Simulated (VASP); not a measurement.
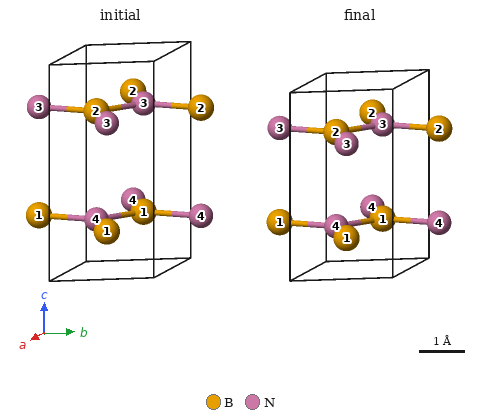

The structure of a crystal of BN (set up in P6_3/mmc) before (left) and after (right) a relaxation, at one scale.

Style: ball-and-stick. Shown: the cell of the calculation, slightly off an axis.

The run lets cell and atoms move.

Level of theory: Kohn-Sham DFT of a periodic cell, PBE with D3(BJ), VASP PAW PBE potentials, recommended (VASP).

The input:
```
SYSTEM = BN
PREC     = Accurate       ! precision mode
ENCUT    = 200            ! plane-wave cutoff, eV
EDIFF    = 1E-7           ! SCF threshold, eV
ISMEAR   = 0              ! smearing method
SIGMA    = 0.02           ! smearing width, eV
LREAL    = .False.        ! projectors in reciprocal space
LASPH    = .True.         ! aspherical terms in the spheres
NELM     = 60             ! most SCF steps
ALGO     = Normal         ! electronic algorithm
ISIF     = 3              ! what is computed and relaxed
LWAVE    = .False.        ! write WAVECAR
LCHARG   = .False.        ! write CHGCAR
GGA      = PE             ! functional
IVDW     = 12             ! dispersion correction
IBRION   = 2              ! ionic algorithm
NSW      = 80             ! ionic steps
EDIFFG   = -0.002         ! ionic threshold
```

Command:
```bash
cat potpaw_PBE.64/B/POTCAR potpaw_PBE.64/N/POTCAR > POTCAR
mpirun -np 1 vasp_std > vasp.out
```

What changed between the two?

Answer. Over 10 geometry steps the energy falls by 1.351 eV per cell of the calculation. All forces vanish by symmetry, so only the cell relaxes. The pressure goes from −77.20 to 0.01 GPa. The atoms keep their places relative to the cell (all moves are under 0.005 Å). The volume changes by −15.7 %, with a = b 2.374 → 2.336 Å (−1.6 %), c 4.943 → 4.301 Å (−13.0 %). Among the contacts that change: B1–N3 2.471 → 2.150 Å, B1–N4 1.370 → 1.349 Å. The space group stays P6_3/mmc (No. 194). At step 1 the optimiser overshot: the energy rose above the start, and later steps came back. The volume changes by over a tenth within one run on a fixed set of plane waves, so the end point should be relaxed again from the new cell.

Cost: the PBE+D3(BJ) cell relaxation behind this (4 atoms in its input) took 36 s of wall time on one MPI rank of Intel Xeon Platinum 8488C (Sapphire Rapids). The host was shared, so the time is rough.

A closer look at the VASP input:

There is a fault in the input of the VASP run above. ENCUT = 200 eV lies below the default cutoff (ENMAX) of the N potential. An incomplete basis shows most in the stress, where it acts as a false pressure (Pulay stress), and so also in a relaxed cell. The usual choice for stresses is about 1.3 times the largest ENMAX.

The run was repeated with this line in the INCAR, and nothing else changed:

```
ENCUT = 520
```

|  | first run | second run |
| --- | --- | --- |
| relaxed volume per atom (Å³) | 5.08 | 8.01 |
| relaxed length of the first cell vector (Å) | 2.336 | 2.504 |
| relaxed length of the third cell vector (Å) | 4.301 | 5.902 |
| gap on the k mesh (eV) | 3.62 | 4.11 |

With the change the relaxed volume per atom grows by 2.93 Å³ (58 %) and the gap rises by 0.49 eV. As far as this setting goes, the second run's values are the better ones. But the second run ends far from its input cell, whose plane waves it kept, so it should be relaxed again from there. The other settings and the input cell are as before, and weren't tested.

Both runs used VASP 6.6.1, the later one in a build with local bug fixes that don't change this comparison. The second took 129 s on one core of an Intel Xeon Platinum 8375C, on a shared host.
